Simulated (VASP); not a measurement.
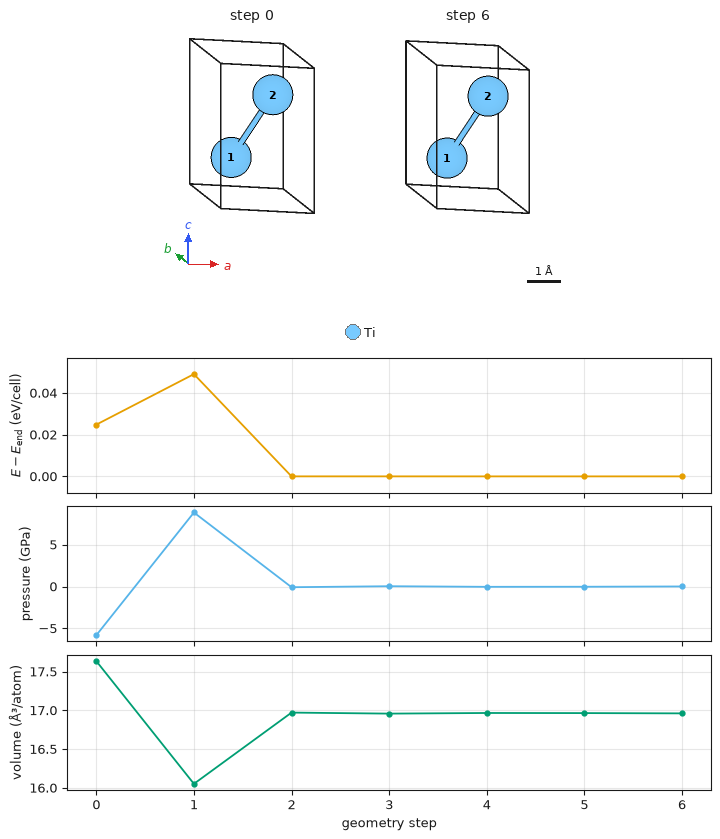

First and last geometry of a relaxation of crystalline Ti (set up in P6_3/mmc), with the history of the run. Style: ball-and-stick. Shown: the cell of the calculation, slightly off an axis.

The run lets cell and atoms move.

All numbers below come from VASP 6.6.1, Kohn-Sham DFT of a periodic cell, PBE, VASP PAW PBE potentials, recommended.

The input:
```
ALGO     = Normal         # electronic algorithm
EDIFF    = 1E-7           # SCF threshold, eV
EDIFFG   = -0.002         # ionic threshold
ENCUT    = 250            # plane-wave cutoff, eV
GGA      = PE             # functional
IBRION   = 2              # ionic algorithm
ISIF     = 3              # what is computed and relaxed
ISMEAR   = 0              # smearing method
LASPH    = T              # aspherical terms in the spheres
LCHARG   = F              # write CHGCAR
LREAL    = F              # projectors in reciprocal space
LWAVE    = F              # write WAVECAR
NELM     = 80             # most SCF steps
NSW      = 80             # ionic steps
PREC     = Accurate       # precision mode
SIGMA    = 0.1            # smearing width, eV
```

Command:
```bash
cat potpaw_PBE.64/Ti_sv/POTCAR > POTCAR
mpirun -np 1 vasp_std > vasp.out
```

> Read the history and describe the run.

It converged. No atom moves by more than 0.005 Å relative to the cell. Cell: a = b 2.950 → 2.911 Å (−1.3 %), c 4.680 → 4.623 Å (−1.2 %). Volume −3.8 %. Among the contacts that change: Ti1–Ti1 2.950 → 2.911 Å, Ti1–Ti2 2.894 → 2.858 Å. The space group stays P6_3/mmc (No. 194). Over 6 geometry steps the energy falls by 24.8 meV per cell of the calculation. All forces vanish by symmetry, so only the cell relaxes. The pressure goes from −5.81 to 0.01 GPa. At step 1 the optimiser overshot: the energy rose above the start, and later steps came back. It ran on 1 thread of Intel(R) Xeon(R) Platinum 8259CL CPU @ 2.50GHz (Skylake/Cascade Lake) (shared host).

| step | E − E(0), meV/atom | pressure, GPa | volume, Å³/atom |
| --- | --- | --- | --- |
| 0 | 0.00 | -5.81 | 17.636 |
| 1 | 12.10 | 8.84 | 16.052 |
| 2 | -12.40 | -0.08 | 16.971 |
| 3 | -12.40 | 0.04 | 16.958 |
| 4 | -12.40 | -0.04 | 16.966 |
| 5 | -12.40 | -0.03 | 16.965 |
| 6 | -12.40 | 0.01 | 16.961 |

Time and hardware: the PBE cell relaxation behind this (2 atoms in its input) took 2.6 min of wall time on one MPI rank of Intel Xeon Platinum 8259CL (Skylake/Cascade Lake). The machine was shared with other jobs.

A closer look at the VASP input:

A setting needs another look in the VASP run above. ENCUT = 250 eV lies below the default cutoff (ENMAX) of the Ti_sv potential. An incomplete basis shows most in the stress, where it acts as a false pressure (Pulay stress), and so also in a relaxed cell. The usual choice for stresses is about 1.3 times the largest ENMAX.

The run was repeated with this line in the INCAR, all else as before:

```
ENCUT = 360
```

|  | first run | second run |
| --- | --- | --- |
| relaxed volume per atom (Å³) | 16.96 | 17.22 |
| relaxed length of the first cell vector (Å) | 2.911 | 2.929 |
| relaxed length of the third cell vector (Å) | 4.623 | 4.636 |

With the change the relaxed volume per atom grows by 0.26 Å³ (1.5 %). As far as this setting goes, the second run's values are the better ones. The other settings and the input cell are as before, and weren't tested.

Both runs used VASP 6.6.1, the later one in a build with local bug fixes that don't change this comparison. The second took 120 s on one core of an Intel Xeon 6975P-C, on a shared host.
